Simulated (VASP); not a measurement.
**Zn₄Te₃O: geometry relaxation (part 4 of 4)**

Zn₄Te₃O (P1, 8 atoms in the cell); Kohn-Sham DFT of a periodic cell, PBE, VASP PAW PBE potentials, recommended, no spin polarisation (VASP 6.6.1); cutoff 520 eV, 4×4×4 k-mesh, Gaussian smearing of 0.15 eV. The structure was built on a prototype by a generator; it need not be a known phase.

Geometry of the input (Å; fractional positions):
```
5.8496  -0.0334  0.0051
-0.0334  5.8434  0.0129
0.0051  0.0129  5.6365
Zn 0.2092  0.7964  0.7788
Zn 0.7932  0.7802  0.2129
Zn 0.7935  0.2006  0.8006
Zn 0.2077  0.1964  0.2127
Te 0.5043  1.0000  0.5020
Te 0.9904  0.4983  0.5013
Te 0.4981  0.4980  0.0054
O  0.0010  0.0022  0.0015
```

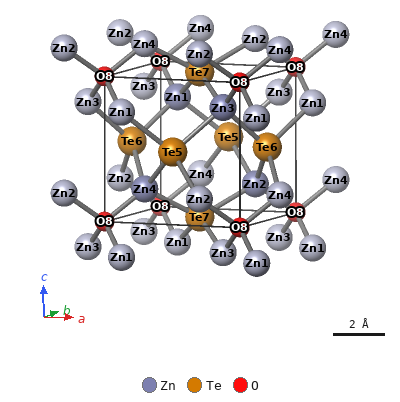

**Figure 1.** The geometry at step 12, counting from 0 (ball-and-stick view of the cell of the calculation, seen slightly off an axis; neighbours outside the cell are drawn fainter; atoms are numbered from 1 in the order of the input).

### Trajectory as extended XYZ (Å, eV, eV/Å), 25 frames, from step=0 to step=24
```
8
Lattice="5.8496 -0.0334 0.0051 -0.0334 5.8434 0.0129 0.0051 0.0129 5.6365" Properties=species:S:1:pos:R:3:forces:R:3 step=0 energy=-22.89308
Zn    1.2014    4.6568    4.4009    0.0373  -0.3740   0.2282
Zn    4.6148    4.5352    1.2144   -0.2236   0.1324  -0.1367
Zn    4.6388    1.1562    4.5193   -0.2826   0.3432   0.0027
Zn    1.2096    1.1435    1.2025    0.1073   0.4347   0.1250
Te    2.9192    5.8329    2.8450    0.0634   0.0208  -0.1259
Te    5.7797    2.8853    2.8369    0.4110  -0.1995   0.1431
Te    2.8970    2.8935    0.0392   -0.1207  -0.0212  -0.2574
O     0.0060    0.0130    0.0084    0.0077  -0.3364   0.0211
8
Lattice="5.8662 -0.0089 0.0233 -0.0089 5.8569 -0.0118 0.0225 -0.0109 5.6968" Properties=species:S:1:pos:R:3:forces:R:3 step=1 energy=-22.95196
Zn    1.2397    4.6360    4.4432    0.0815  -0.2257   0.1328
Zn    4.6399    4.5665    1.2156   -0.0964   0.0170  -0.0606
Zn    4.6572    1.1758    4.5771   -0.1185   0.1707  -0.0235
Zn    1.2269    1.1672    1.2203    0.0693   0.2404   0.0321
Te    2.9726   -0.0091    2.8654   -0.0290   0.0278  -0.0166
Te    5.8368    2.8947    2.8799    0.1770  -0.0871   0.0401
Te    2.9116    2.9113    0.0237   -0.0756   0.0198  -0.1177
O    -0.0025    5.8537   -0.0023   -0.0084  -0.1629   0.0135
8
Lattice="5.8790 0.0100 0.0374 0.0100 5.8674 -0.0309 0.0360 -0.0293 5.7435" Properties=species:S:1:pos:R:3:forces:R:3 step=2 energy=-22.95701
Zn    1.2693    4.6198    4.4761    0.0944  -0.1244   0.0674
Zn    4.6593    4.5907    1.2166   -0.0038  -0.0445  -0.0232
Zn    4.6714    1.1910    4.6218    0.0031   0.0492  -0.0606
Zn    1.2403    1.1856    1.2340    0.0657   0.1017  -0.0326
Te    2.9882   -0.0079    2.8912   -0.0859   0.0302   0.0539
Te    5.8811    2.9020    2.9133   -0.0118   0.0052  -0.0064
Te    2.9229    2.9251    0.0116   -0.0420   0.0489  -0.0028
O     0.0167    5.8515   -0.0204   -0.0196  -0.0663   0.0044
8
Lattice="5.8752 0.0044 0.0332 0.0044 5.8643 -0.0252 0.0320 -0.0239 5.7296" Properties=species:S:1:pos:R:3:forces:R:3 step=3 energy=-22.95896
Zn    1.2605    4.6246    4.4664    0.0922  -0.1584   0.0867
Zn    4.6536    4.5835    1.2163   -0.0304  -0.0312  -0.0317
Zn    4.6672    1.1865    4.6085   -0.0344   0.0860  -0.0481
Zn    1.2363    1.1801    1.2299    0.0640   0.1414  -0.0111
Te    2.9836   -0.0083    2.8835   -0.0677   0.0216   0.0356
Te    5.8680    2.8998    2.9034    0.0455  -0.0139  -0.0037
Te    2.9196    2.9210    0.0152   -0.0535   0.0437  -0.0333
O     0.0110    5.8522   -0.0150   -0.0158  -0.0892   0.0055
8
Lattice="5.8323 0.0104 0.0276 0.0105 5.8226 -0.0224 0.0262 -0.0209 5.7365" Properties=species:S:1:pos:R:3:forces:R:3 step=4 energy=-22.97518
Zn    1.2573    4.5805    4.4813    0.0529  -0.0488   0.0512
Zn    4.6178    4.5569    1.2115    0.0149  -0.0056  -0.0034
Zn    4.6233    1.1955    4.6076    0.0369   0.0047  -0.0707
Zn    1.2326    1.1885    1.2324    0.0282   0.0378  -0.0535
Te    2.9565   -0.0022    2.8839   -0.0699  -0.0014   0.0412
Te    5.8347    2.8826    2.9049   -0.0349   0.0156  -0.0130
Te    2.8964    2.9052    0.0076   -0.0045   0.0167   0.0389
O     0.0162    5.8001   -0.0116   -0.0236  -0.0191   0.0094
8
Lattice="5.8162 0.0127 0.0255 0.0127 5.8069 -0.0214 0.0241 -0.0198 5.7391" Properties=species:S:1:pos:R:3:forces:R:3 step=5 energy=-22.97566
Zn    1.2561    4.5639    4.4869    0.0325  -0.0025   0.0358
Zn    4.6043    4.5469    1.2096    0.0302   0.0022   0.0086
Zn    4.6068    1.1989    4.6073    0.0641  -0.0280  -0.0724
Zn    1.2311    1.1916    1.2333    0.0117  -0.0080  -0.0709
Te    2.9464    0.0000    2.8840   -0.0584  -0.0115   0.0393
Te    5.8223    2.8761    2.9055   -0.0641   0.0364  -0.0164
Te    2.8877    2.8993    0.0048    0.0043   0.0079   0.0649
O     0.0182    5.7806   -0.0103   -0.0203   0.0034   0.0110
8
Lattice="5.8207 0.0121 0.0261 0.0121 5.8113 -0.0217 0.0247 -0.0201 5.7384" Properties=species:S:1:pos:R:3:forces:R:3 step=6 energy=-22.97583
Zn    1.2564    4.5685    4.4854    0.0410  -0.0184   0.0423
Zn    4.6081    4.5497    1.2101    0.0248   0.0007   0.0044
Zn    4.6114    1.1979    4.6074    0.0551  -0.0159  -0.0714
Zn    1.2315    1.1907    1.2330    0.0209   0.0107  -0.0642
Te    2.9492   -0.0006    2.8840   -0.0637  -0.0097   0.0396
Te    5.8257    2.8779    2.9053   -0.0564   0.0272  -0.0155
Te    2.8901    2.9009    0.0056   -0.0008   0.0087   0.0522
O     0.0177    5.7861   -0.0107   -0.0210  -0.0034   0.0126
8
Lattice="5.8136 0.0019 0.0144 0.0019 5.8075 -0.0075 0.0130 -0.0060 5.7579" Properties=species:S:1:pos:R:3:forces:R:3 step=7 energy=-22.98024
Zn    1.2412    4.5704    4.5135   -0.0001   0.0065   0.0367
Zn    4.5924    4.5418    1.2155    0.0070   0.0359   0.0295
Zn    4.5962    1.2016    4.6121    0.0301  -0.0147  -0.0496
Zn    1.2277    1.1944    1.2343   -0.0259   0.0058  -0.0277
Te    2.9357    0.0011    2.8900   -0.0250  -0.0405   0.0134
Te    5.8065    2.8736    2.9100   -0.0194   0.0096  -0.0275
Te    2.8806    2.8949    0.0086    0.0433  -0.0166   0.0178
O     0.0062    5.7800    0.0043   -0.0100   0.0140   0.0075
8
Lattice="5.8102 -0.0031 0.0086 -0.0031 5.8056 -0.0006 0.0073 0.0009 5.7674" Properties=species:S:1:pos:R:3:forces:R:3 step=8 energy=-22.98059
Zn    1.2337    4.5713    4.5272   -0.0217   0.0231   0.0358
Zn    4.5848    4.5379    1.2182   -0.0037   0.0531   0.0463
Zn    4.5888    1.2033    4.6145    0.0180  -0.0148  -0.0370
Zn    1.2258    1.1962    1.2350   -0.0465   0.0008  -0.0075
Te    2.9292    0.0019    2.8930   -0.0029  -0.0545  -0.0070
Te    5.7972    2.8716    2.9123   -0.0016   0.0028  -0.0372
Te    2.8759    2.8919    0.0100    0.0630  -0.0304   0.0011
O     0.0006    5.7770    0.0117   -0.0045   0.0198   0.0055
8
Lattice="5.8108 -0.0023 0.0095 -0.0023 5.8059 -0.0016 0.0082 -0.0002 5.7659" Properties=species:S:1:pos:R:3:forces:R:3 step=9 energy=-22.98061
Zn    1.2349    4.5712    4.5251   -0.0179   0.0188   0.0385
Zn    4.5860    4.5385    1.2178   -0.0024   0.0509   0.0449
Zn    4.5900    1.2031    4.6141    0.0197  -0.0130  -0.0404
Zn    1.2261    1.1960    1.2349   -0.0432   0.0044  -0.0114
Te    2.9302    0.0018    2.8925   -0.0039  -0.0528  -0.0055
Te    5.7986    2.8719    2.9120   -0.0043   0.0037  -0.0355
Te    2.8766    2.8924    0.0098    0.0567  -0.0303   0.0030
O     0.0014    5.7775    0.0105   -0.0046   0.0182   0.0064
8
Lattice="5.8101 -0.0032 0.0090 -0.0032 5.8075 -0.0033 0.0077 -0.0019 5.7802" Properties=species:S:1:pos:R:3:forces:R:3 step=10 energy=-22.98190
Zn    1.2334    4.5712    4.5381   -0.0138   0.0018   0.0341
Zn    4.5846    4.5419    1.2217    0.0002   0.0373   0.0295
Zn    4.5905    1.2008    4.6213    0.0088  -0.0154  -0.0350
Zn    1.2235    1.1968    1.2360   -0.0247   0.0007  -0.0004
Te    2.9253    5.8047    2.8963   -0.0212  -0.0285  -0.0014
Te    5.7968    2.8714    2.9156    0.0028   0.0116  -0.0285
Te    2.8791    2.8911    0.0093    0.0490  -0.0254   0.0034
O     0.0000    5.7796    0.0095   -0.0010   0.0178  -0.0017
8
Lattice="5.8083 -0.0058 0.0077 -0.0058 5.8123 -0.0084 0.0063 -0.0069 5.8231" Properties=species:S:1:pos:R:3:forces:R:3 step=11 energy=-22.98020
Zn    1.2288    4.5712    4.5774    0.0014  -0.0436   0.0158
Zn    4.5806    4.5519    1.2336    0.0022   0.0065  -0.0037
Zn    4.5921    1.1942    4.6429   -0.0139  -0.0201  -0.0402
Zn    1.2159    1.1994    1.2395    0.0292  -0.0070   0.0262
Te    2.9176    5.7958    2.9125   -0.0576   0.0365   0.0121
Te    5.7912    2.8697    2.9265    0.0249   0.0069   0.0212
Te    2.8866    2.8872    0.0078    0.0058   0.0072  -0.0111
O    -0.0043    5.7862    0.0063    0.0080   0.0135  -0.0204
8
Lattice="5.8093 -0.0043 0.0084 -0.0043 5.8096 -0.0056 0.0070 -0.0041 5.7994" Properties=species:S:1:pos:R:3:forces:R:3 step=12 energy=-22.98217
Zn    1.2313    4.5712    4.5557   -0.0066  -0.0213   0.0267
Zn    4.5828    4.5464    1.2270    0.0024   0.0272   0.0166
Zn    4.5912    1.1979    4.6310   -0.0002  -0.0185  -0.0422
Zn    1.2201    1.1980    1.2376   -0.0005  -0.0041   0.0096
Te    2.9219    5.8007    2.9035   -0.0317   0.0044   0.0066
Te    5.7943    2.8706    2.9205    0.0050   0.0110  -0.0015
Te    2.8824    2.8893    0.0087    0.0287  -0.0127  -0.0015
O    -0.0019    5.7826    0.0080    0.0029   0.0140  -0.0142
8
Lattice="5.8095 -0.0040 0.0086 -0.0040 5.8090 -0.0050 0.0072 -0.0035 5.7942" Properties=species:S:1:pos:R:3:forces:R:3 step=13 energy=-22.98227
Zn    1.2319    4.5712    4.5510   -0.0086  -0.0155   0.0298
Zn    4.5833    4.5452    1.2256    0.0010   0.0300   0.0212
Zn    4.5910    1.1987    4.6284    0.0022  -0.0197  -0.0410
Zn    1.2210    1.1976    1.2372   -0.0067  -0.0019   0.0069
Te    2.9228    5.8018    2.9016   -0.0263  -0.0024   0.0034
Te    5.7950    2.8708    2.9192    0.0023   0.0140  -0.0052
Te    2.8815    2.8898    0.0088    0.0353  -0.0185  -0.0051
O    -0.0014    5.7818    0.0084    0.0009   0.0140  -0.0101
8
Lattice="5.8041 -0.0038 0.0080 -0.0038 5.8050 -0.0065 0.0066 -0.0050 5.7974" Properties=species:S:1:pos:R:3:forces:R:3 step=14 energy=-22.98300
Zn    1.2301    4.5668    4.5545   -0.0065  -0.0203   0.0222
Zn    4.5791    4.5442    1.2265    0.0001   0.0207   0.0087
Zn    4.5873    1.1961    4.6274   -0.0014  -0.0155  -0.0353
Zn    1.2185    1.1971    1.2368    0.0065  -0.0042   0.0090
Te    2.9188    5.7953    2.9015   -0.0365   0.0071   0.0058
Te    5.7891    2.8688    2.9181    0.0103   0.0143   0.0018
Te    2.8814    2.8866    0.0080    0.0256  -0.0155  -0.0001
O    -0.0015    5.7785    0.0070    0.0019   0.0135  -0.0121
8
Lattice="5.7890 -0.0033 0.0065 -0.0033 5.7939 -0.0106 0.0050 -0.0091 5.8062" Properties=species:S:1:pos:R:3:forces:R:3 step=15 energy=-22.98383
Zn    1.2250    4.5543    4.5646    0.0008  -0.0379   0.0168
Zn    4.5671    4.5415    1.2291    0.0038  -0.0030  -0.0184
Zn    4.5767    1.1889    4.6245   -0.0065  -0.0160  -0.0323
Zn    1.2115    1.1955    1.2357    0.0354  -0.0047   0.0127
Te    2.9076    5.7772    2.9014   -0.0488   0.0326   0.0181
Te    5.7728    2.8631    2.9151    0.0221   0.0179   0.0263
Te    2.8812    2.8777    0.0057   -0.0143   0.0073  -0.0049
O    -0.0019    5.7691    0.0032    0.0075   0.0039  -0.0183
8
Lattice="5.7820 -0.0032 0.0048 -0.0032 5.7869 -0.0087 0.0034 -0.0072 5.7989" Properties=species:S:1:pos:R:3:forces:R:3 step=16 energy=-22.98391
Zn    1.2222    4.5490    4.5613   -0.0047  -0.0271   0.0152
Zn    4.5615    4.5371    1.2277   -0.0023   0.0014  -0.0119
Zn    4.5699    1.1884    4.6160   -0.0092  -0.0071  -0.0281
Zn    1.2105    1.1945    1.2345    0.0247   0.0012   0.0078
Te    2.9014    5.7718    2.8996   -0.0287   0.0167   0.0120
Te    5.7657    2.8615    2.9113    0.0258   0.0120   0.0169
Te    2.8780    2.8741    0.0057   -0.0070   0.0007   0.0012
O    -0.0016    5.7624    0.0045    0.0015   0.0022  -0.0131
8
Lattice="5.7786 -0.0032 0.0040 -0.0031 5.7834 -0.0077 0.0026 -0.0062 5.7954" Properties=species:S:1:pos:R:3:forces:R:3 step=17 energy=-22.98356
Zn    1.2209    4.5464    4.5597   -0.0103  -0.0203   0.0166
Zn    4.5587    4.5349    1.2271   -0.0029   0.0052  -0.0128
Zn    4.5666    1.1881    4.6119   -0.0074  -0.0069  -0.0246
Zn    1.2100    1.1940    1.2339    0.0188   0.0016   0.0029
Te    2.8984    5.7692    2.8986   -0.0257   0.0124   0.0081
Te    5.7623    2.8607    2.9095    0.0279   0.0066   0.0187
Te    2.8764    2.8724    0.0058   -0.0016  -0.0003   0.0046
O    -0.0014    5.7591    0.0052    0.0012   0.0017  -0.0135
8
Lattice="5.7810 -0.0032 0.0046 -0.0032 5.7858 -0.0084 0.0032 -0.0069 5.7979" Properties=species:S:1:pos:R:3:forces:R:3 step=18 energy=-22.98382
Zn    1.2218    4.5482    4.5608   -0.0091  -0.0282   0.0211
Zn    4.5606    4.5364    1.2275   -0.0022   0.0065  -0.0122
Zn    4.5689    1.1883    4.6148   -0.0087  -0.0092  -0.0319
Zn    1.2103    1.1943    1.2343    0.0250   0.0011   0.0071
Te    2.9005    5.7710    2.8993   -0.0268   0.0160   0.0092
Te    5.7647    2.8612    2.9108    0.0260   0.0124   0.0173
Te    2.8775    2.8736    0.0057   -0.0063   0.0007   0.0021
O    -0.0015    5.7614    0.0047    0.0021   0.0007  -0.0127
8
Lattice="5.7815 -0.0032 0.0047 -0.0032 5.7864 -0.0085 0.0033 -0.0070 5.7984" Properties=species:S:1:pos:R:3:forces:R:3 step=19 energy=-22.98386
Zn    1.2220    4.5486    4.5611   -0.0077  -0.0286   0.0203
Zn    4.5610    4.5368    1.2276   -0.0014   0.0062  -0.0130
Zn    4.5694    1.1883    4.6154   -0.0085  -0.0094  -0.0321
Zn    1.2104    1.1944    1.2344    0.0257   0.0006   0.0072
Te    2.9010    5.7714    2.8994   -0.0291   0.0164   0.0125
Te    5.7652    2.8613    2.9111    0.0258   0.0125   0.0172
Te    2.8778    2.8739    0.0057   -0.0068   0.0010   0.0017
O    -0.0016    5.7619    0.0046    0.0020   0.0013  -0.0138
8
Lattice="5.7818 -0.0032 0.0048 -0.0032 5.7866 -0.0086 0.0033 -0.0071 5.7987" Properties=species:S:1:pos:R:3:forces:R:3 step=20 energy=-22.98388
Zn    1.2221    4.5488    4.5612   -0.0067  -0.0287   0.0197
Zn    4.5613    4.5369    1.2277   -0.0015   0.0054  -0.0130
Zn    4.5697    1.1883    4.6157   -0.0087  -0.0091  -0.0315
Zn    1.2105    1.1945    1.2344    0.0259   0.0009   0.0076
Te    2.9012    5.7716    2.8995   -0.0292   0.0167   0.0122
Te    5.7655    2.8614    2.9112    0.0256   0.0126   0.0170
Te    2.8779    2.8740    0.0057   -0.0072   0.0012   0.0014
O    -0.0016    5.7622    0.0046    0.0018   0.0010  -0.0135
8
Lattice="5.7880 -0.0033 0.0046 -0.0033 5.7926 -0.0076 0.0032 -0.0061 5.8026" Properties=species:S:1:pos:R:3:forces:R:3 step=21 energy=-22.98445
Zn    1.2230    4.5533    4.5657   -0.0045  -0.0195   0.0184
Zn    4.5660    4.5419    1.2288   -0.0012   0.0051  -0.0083
Zn    4.5742    1.1900    4.6179   -0.0051  -0.0075  -0.0239
Zn    1.2126    1.1959    1.2357    0.0170   0.0023   0.0037
Te    2.9032    5.7786    2.9028   -0.0275   0.0048   0.0076
Te    5.7724    2.8652    2.9141    0.0205   0.0114   0.0101
Te    2.8807    2.8770    0.0062   -0.0024  -0.0019   0.0013
O    -0.0016    5.7681    0.0051    0.0030   0.0053  -0.0088
8
Lattice="5.8065 -0.0036 0.0043 -0.0036 5.8103 -0.0046 0.0028 -0.0031 5.8145" Properties=species:S:1:pos:R:3:forces:R:3 step=22 energy=-22.98272
Zn    1.2258    4.5667    4.5793   -0.0008  -0.0077   0.0163
Zn    4.5802    4.5568    1.2321   -0.0107   0.0033   0.0030
Zn    4.5876    1.1949    4.6245   -0.0045   0.0047  -0.0182
Zn    1.2189    1.2003    1.2395   -0.0005   0.0071  -0.0021
Te    2.9091    5.7994    2.9128   -0.0074  -0.0191   0.0111
Te    5.7932    2.8765    2.9229    0.0027  -0.0014  -0.0079
Te    2.8891    2.8858    0.0077    0.0218   0.0050   0.0008
O    -0.0017    5.7859    0.0068   -0.0006   0.0082  -0.0031
8
Lattice="5.7965 -0.0034 0.0045 -0.0034 5.8007 -0.0062 0.0030 -0.0047 5.8081" Properties=species:S:1:pos:R:3:forces:R:3 step=23 energy=-22.98427
Zn    1.2243    4.5595    4.5720   -0.0036  -0.0160   0.0178
Zn    4.5725    4.5488    1.2303   -0.0067   0.0046  -0.0038
Zn    4.5803    1.1923    4.6210   -0.0041  -0.0034  -0.0239
Zn    1.2155    1.1979    1.2375    0.0097   0.0046   0.0017
Te    2.9059    5.7881    2.9074   -0.0162  -0.0087   0.0074
Te    5.7819    2.8704    2.9182    0.0063   0.0002   0.0019
Te    2.8845    2.8810    0.0069    0.0138   0.0127   0.0046
O    -0.0016    5.7763    0.0059    0.0007   0.0060  -0.0057
8
Lattice="5.7928 -0.0034 0.0045 -0.0034 5.7972 -0.0068 0.0031 -0.0053 5.8057" Properties=species:S:1:pos:R:3:forces:R:3 step=24 energy=-22.98448
Zn    1.2238    4.5568    4.5693   -0.0060  -0.0205   0.0209
Zn    4.5697    4.5458    1.2296   -0.0046   0.0057  -0.0066
Zn    4.5777    1.1913    4.6197   -0.0061  -0.0070  -0.0272
Zn    1.2142    1.1970    1.2367    0.0155   0.0024   0.0040
Te    2.9047    5.7840    2.9054   -0.0191  -0.0078   0.0097
Te    5.7778    2.8681    2.9164    0.0100   0.0062   0.0035
Te    2.8829    2.8793    0.0066    0.0078   0.0161   0.0026
O    -0.0016    5.7728    0.0056    0.0024   0.0049  -0.0070
```

### Results in brief

- outcome: converged
- space group (tolerance 0.01 Å): P1 (1)
- electrons treated: 72
- free energy: −22.9845 eV
- gap on the k-point mesh: none (metallic)
- pressure: −0.06 GPa
- final volume: 194.97 Å³
- largest force (length of the vector) at the end: 0.030 eV/Å
- final cell: a = 5.793 Å, b = 5.797 Å, c = 5.806 Å, α = 90.12°, β = 89.92°, γ = 90.07°
- hardware: 2 threads of Intel Xeon (Sapphire Rapids), 360 GiB of memory available, shared host
- wall time: 18 min (CPU time 36 min)
- peak memory: 0.32 GiB

Refining the calculation:

The output of the VASP run above holds a warning:

```
You have a (more or less) 'small supercell' and for smaller cells
it is recommended to use the reciprocal-space projection scheme!
The real-space optimization is not efficient for small cells and it
is also less accurate ...
Therefore, set LREAL=.FALSE. in the INCAR file.
```

LREAL = Auto evaluates the projectors on a real-space grid. That approximation is meant to save time in large cells, and LREAL = .FALSE. avoids its error.

So the calculation was run again with this line in the INCAR, all else as before:

```
LREAL = .FALSE.
```

The warning no longer appears.

|  | first run | second run |
| --- | --- | --- |
| energy per atom, σ → 0 (eV) | -2.8723 | -2.8719 |
| relaxed volume per atom (Å³) | 24.37 | 24.31 |
| relaxed length of the first cell vector (Å) | 5.793 | 5.789 |
| relaxed length of the second cell vector (Å) | 5.797 | 5.791 |
| relaxed length of the third cell vector (Å) | 5.806 | 5.801 |

Here the values hardly move, which could only be known by checking.

Both runs used VASP 6.6.1, the later one in a build with local bug fixes. The second took 11 min on one core of an Intel Xeon 6975P-C, on a shared host.

The calculation was launched with:

```sh
cat potpaw_PBE.64/Zn/POTCAR potpaw_PBE.64/Te/POTCAR potpaw_PBE.64/O/POTCAR > POTCAR
mpirun -np 2 vasp_std > vasp.out
```
